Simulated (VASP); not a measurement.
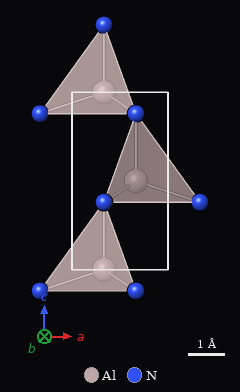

This is the input geometry for a relaxation of solid AlN (set up in P6_3mc). Style: polyhedral. Shown: the cell of the calculation, along the b axis.

The run lets cell and atoms move.

Level of theory: Kohn-Sham DFT of a periodic cell, LDA, VASP PAW LDA potentials, recommended in VASP.

The input:
```
PREC     = Accurate       # precision mode
ENCUT    = 350            # plane-wave cutoff, eV
EDIFF    = 1E-7           # SCF threshold, eV
ISMEAR   = 0              # smearing method
SIGMA    = 0.02           # smearing width, eV
LREAL    = F              # projectors in reciprocal space
LASPH    = T              # aspherical terms in the spheres
NELM     = 80             # most SCF steps
ALGO     = Fast           # electronic algorithm
ISIF     = 3              # what is computed and relaxed
LWAVE    = F              # write WAVECAR
LCHARG   = F              # write CHGCAR
IBRION   = 2              # ionic algorithm
NSW      = 80             # ionic steps
EDIFFG   = -0.002         # ionic threshold
```

Launched with:
```bash
cat potpaw_LDA.64/Al/POTCAR potpaw_LDA.64/N/POTCAR > POTCAR
mpirun -np 1 vasp_std > vasp.out
```

The structure:
```
CELL_PARAMETERS angstrom
3.11300 0.00000 0.00000
-1.55650 2.69594 0.00000
0.00000 0.00000 4.98100
ATOMIC_POSITIONS crystal
Al 0.33333 0.66667 0.00000
Al 0.66667 0.33333 0.50000
N 0.33333 0.66667 0.38000
N 0.66667 0.33333 0.88000
```

Question: Predict the outcome.

Answer: After 7 geometry steps the energy has fallen by 24.9 meV per atom. The largest force component goes from 0.12 to 0.0012 eV/Å. The pressure goes from −13.52 to −0.01 GPa. The largest moves relative to the cell, 0.007 Å, are those of Al and N atoms. Largest moves by element: Al 0.007 Å, N 0.007 Å. Cell: a = b 3.113 → 3.058 Å (−1.8 %), c 4.981 → 4.884 Å (−1.9 %). Volume −5.4 %. Among the contacts that change: Al–N 1.894 → 1.856 Å. The space group stays P6_3mc (No. 186). At step 1 the optimiser overshot: the energy rose above the start, and later steps came back. It ran on 1 thread of Intel(R) Xeon(R) Platinum 8259CL CPU @ 2.50GHz (Skylake/Cascade Lake) (shared host).

After the run, drawn alike:

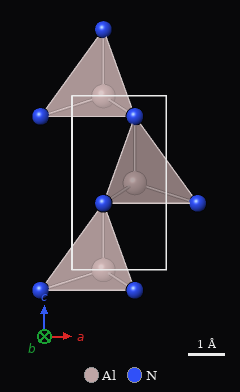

Cost: the LDA cell relaxation behind this (4 atoms in its input) took 31 s of wall time on one MPI rank of Intel Xeon Platinum 8259CL (Skylake/Cascade Lake). The machine was shared with other jobs.

Follow-up:

A setting needs another look in the VASP run above. ENCUT = 350 eV lies below the default cutoff (ENMAX) of the N potential. An incomplete basis shows most in the stress, where it acts as a false pressure (Pulay stress), and so also in a relaxed cell. The usual choice for stresses is about 1.3 times the largest ENMAX.

The run was repeated with this line in the INCAR, and nothing else changed:

```
ENCUT = 520
```

|  | first run | second run |
| --- | --- | --- |
| relaxed volume per atom (Å³) | 9.89 | 10.24 |
| relaxed length of the first cell vector (Å) | 3.058 | 3.092 |
| relaxed length of the third cell vector (Å) | 4.884 | 4.948 |
| gap on the k mesh (eV) | 4.68 | 4.40 |

With the change the relaxed volume per atom grows by 0.35 Å³ (3.5 %) and the gap falls by 0.28 eV. As far as this setting goes, the second run's values are the better ones. The other settings and the input cell are as before, and weren't tested. The table's cell vectors are those of the input file, which needn't be the axes named or drawn above.

Both runs used VASP 6.6.1, the later one in a build with local bug fixes that don't change this comparison. The second took 31 s on one core of an Intel Xeon Platinum 8375C, on a shared host.
